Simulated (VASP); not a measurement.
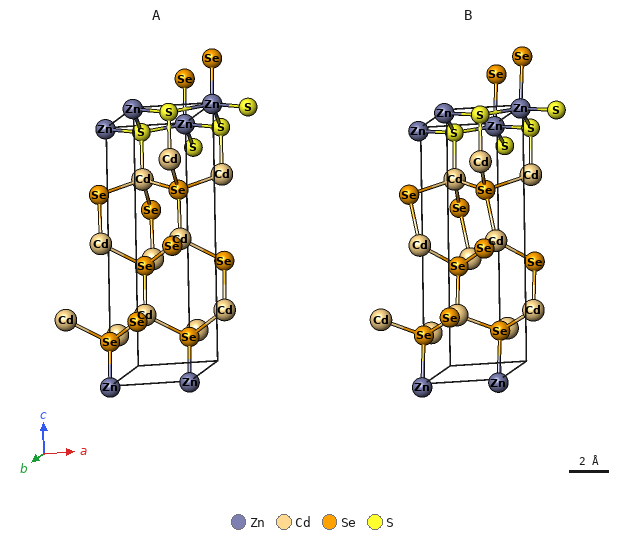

Two geometries of crystalline ZnCd3Se3S (a generated structure, set up in P1), drawn at one scale. One is the start of a relaxation, the other its converged end. A ball-and-stick model of the cell of the calculation, seen from a free direction.

All numbers below come from VASP, Kohn-Sham DFT of a periodic cell, PBE, VASP PAW PBE potentials, recommended. Set-up: plane-wave cutoff 520 eV; k-point mesh 6 × 6 × 2; occupations gaussian; smearing width 0.15 eV; no spin polarisation.

Which of the two is the end point?

Structure A is the relaxed one. The run lets cell and atoms move. A Cd atom moves most relative to the cell: 0.30 Å in a general direction near −a. Largest moves by element: Cd 0.30 Å, Se 0.25 Å, Zn 0.15 Å, S 0.06 Å. The volume changes by +7.5 %, with a 4.066 → 4.238 Å (+4.2 %), b 4.095 → 4.242 Å (+3.6 %), c 14.033 → 14.051 Å (+0.1 %), α 87.6° → 90.0°, γ 119.3° → 120.0°. Among the contacts that change: Se–Zn 2.813 → 2.480 Å, Cd–Se 2.344 → 2.647 Å, Cd–Se 2.389 → 2.654 Å, Cd–Se 2.422 → 2.646 Å. Bond angles that change, for instance: Se–Cd–Se 100.2° → 111.8°, Cd–Se–Cd 116.0° → 106.4°, Se–Cd–Se 116.0° → 106.4°. The space group stays P1 (No. 1). After 36 geometry steps the energy has fallen by 1.318 eV per cell of the calculation. Largest force component: 2.1 eV/Å at the start, 0.016 eV/Å at the end. Pressure: 6.64 GPa at the start and 0.04 GPa at the end.

Timing: the PBE cell relaxation behind this (8 atoms in its input) needed 18 min (wall time) on 4 MPI ranks of AMD EPYC 7R13 (Zen 3). The command was `mpirun -np 4 vasp_std > vasp.out`. The host was shared, so the time is rough.

Refining the calculation:

The output of the VASP run above holds a warning:

```
You have a (more or less) 'small supercell' and for smaller cells
it is recommended to use the reciprocal-space projection scheme!
The real-space optimization is not efficient for small cells and it
is also less accurate ...
Therefore, set LREAL=.FALSE. in the INCAR file.
```

LREAL = Auto evaluates the projectors on a real-space grid. That approximation is meant to save time in large cells, and LREAL = .FALSE. avoids its error.

So the calculation was run again with this line in the INCAR, all else as before:

```
LREAL = .FALSE.
```

The warning no longer appears.

|  | first run | second run |
| --- | --- | --- |
| relaxed length of the first cell vector (Å) | 4.238 | 4.245 |
| relaxed length of the second cell vector (Å) | 4.242 | 4.249 |
| relaxed length of the third cell vector (Å) | 14.051 | 14.034 |

Here the values hardly move, which could only be known by checking. The table's cell vectors are those of the input file, which needn't be the axes named or drawn above.

Both runs used VASP 6.6.1, the later one in a build with local bug fixes. The second took 52 min on one core of an Intel Xeon Platinum 8375C, on a shared host.
